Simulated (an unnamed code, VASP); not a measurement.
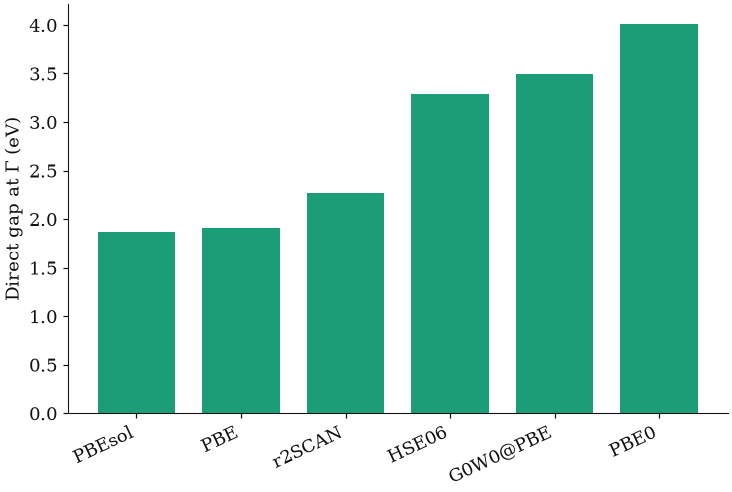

Direct gap at Γ, by several methods on one cell of cubic perovskite-type BaTiO3, space group Pm-3m (No. 221), 5 atoms in the cell; cubic a = 4.006 Å. All runs are without spin-orbit coupling and carry no moments. The smallest gap is indirect or lies off these points.

**How do the methods rank at Γ?**

From low to high: PBEsol 1.87, PBE 1.91, r2SCAN 2.27, HSE06 3.29, G0W0@PBE 3.49, PBE0 4.01 eV.

```csv
method,program,Γ (eV)
PBEsol,unnamed code,1.87
PBE,unnamed code,1.91
r2SCAN,unnamed code,2.27
HSE06,unnamed code,3.29
G0W0@PBE,VASP,3.49
PBE0,unnamed code,4.01
```

Settings. PBEsol: unnamed-code PAW, 7×7×7 k mesh, 420 eV cutoff, Fermi-Dirac smearing of 0.05 eV (unnamed code). PBE: unnamed-code PAW, 7×7×7 k mesh, 420 eV cutoff, Fermi-Dirac smearing of 0.05 eV (unnamed code). r2SCAN: unnamed-code PAW, 7×7×7 k mesh, 500 eV cutoff, Fermi-Dirac smearing of 0.05 eV (unnamed code). HSE06: unnamed-code PAW, 6×6×6 k mesh, 420 eV cutoff, Fermi-Dirac smearing of 0.05 eV (unnamed code). G0W0@PBE: PBE, VASP PAW PBE potentials, release 64 (Ba_sv_GW, Ti_sv_GW, O_GW), 4×4×4 k mesh, 500 eV cutoff, Gaussian smearing of 0.01 eV (VASP 6.6.1), G0W0 with GW iterations 1, cutoff of the response function 150 eV, frequency points 50 and empty bands 268. PBE0: unnamed-code PAW, 6×6×6 k mesh, 420 eV cutoff, Fermi-Dirac smearing of 0.05 eV (unnamed code).

These are six of the 9 methods that were run on this cell. Runs that lie over 0.07 eV from the median of the programs for their method weren't drawn. The runs come from different programs and meshes, which adds differences of its own. BaTiO3 is cubic only at high temperature; at room temperature it is distorted. PBEsol, r2SCAN, HSE06 and PBE0: the PAW data sets were made with another functional. LDA, GGA and most meta-GGA functionals understate gaps. G0W0@PBE: screening cutoff and mesh are small and nothing is extrapolated, so the quasiparticle values aren't converged. Over all k points computed the smallest gap is 1.76 eV in PBEsol, 1.81 eV in PBE, 2.15 eV in r2SCAN, 3.20 eV in HSE06 (mesh alone), 3.37 eV in G0W0@PBE (mesh alone) and 3.94 eV in PBE0 (mesh alone). The GW values are at finite bands, cutoffs and mesh, short of the basis limit.

Wall times: PBEsol band structure in the unnamed code, 3.3 s on 2 threads; PBE band structure in the unnamed code, 4.3 s on 2 threads; r2SCAN band structure in the unnamed code, 11 s on 2 threads; PBE0 band structure in the unnamed code, 88 s on one NVIDIA H100 GPU, with 2 threads; HSE06 band structure in the unnamed code, 96 s on one NVIDIA H100 GPU, with 2 threads. They ran on 2 to 4 threads or MPI ranks of various AMD EPYC, Arm Neoverse and Intel Xeon processors, plus one NVIDIA H100 GPU for 2 of the runs. The times give a sense of scale, and aren't a controlled comparison. The hosts were shared, so the times are rough. The unnamed code was a development build.

Follow-up:

There is a warning in the output of the VASP run above:

```
Automatic setting of frequency mesh for GW failed. Frequency mesh
properly not suitable for determining QP energies. Consider
increasing number of kpoints.
```

The frequency grid, with NOMEGA = 50 and OMEGAMAX left to VASP, is too coarse for a Kohn–Sham gap of 1.78 eV. The warning speaks of k-points, but it appears when OMEGAMAX/NOMEGA is more than about half the Kohn–Sham gap, and a denser frequency grid ends it on the same k mesh.

So the calculation was run again with these lines in the INCAR, all else as before:

```
NOMEGA = 96
OMEGAMAX = 30
```

The warning no longer appears. A third run, with NOMEGA = 192, tests whether that is enough.

|  | first run | second run | third run |
| --- | --- | --- | --- |
| quasiparticle gap (eV) | 3.37 | 3.15 | 3.08 |
| least direct quasiparticle gap (eV) | 3.49 | 3.27 | 3.20 |

The coarse grid made the gap 0.22 eV wider than the second run's. Refining further moves it by only 0.07 eV, so about 3.08 eV is the value to keep from these settings. The k mesh, the bands and the response cutoff are unchanged, so this says nothing about their convergence.

All runs used VASP 6.6.1, the later ones in a build with local bug fixes that don't change this comparison.

Launch commands:

- unnamed code (one of its runs): `dft run input.yaml --threads 2 --pin off --max-ram 5632MiB --backend cpu --events-out ev --progress --plain --runs-dir out`
- VASP: `mpirun -np 4 vasp_std > vasp.out`
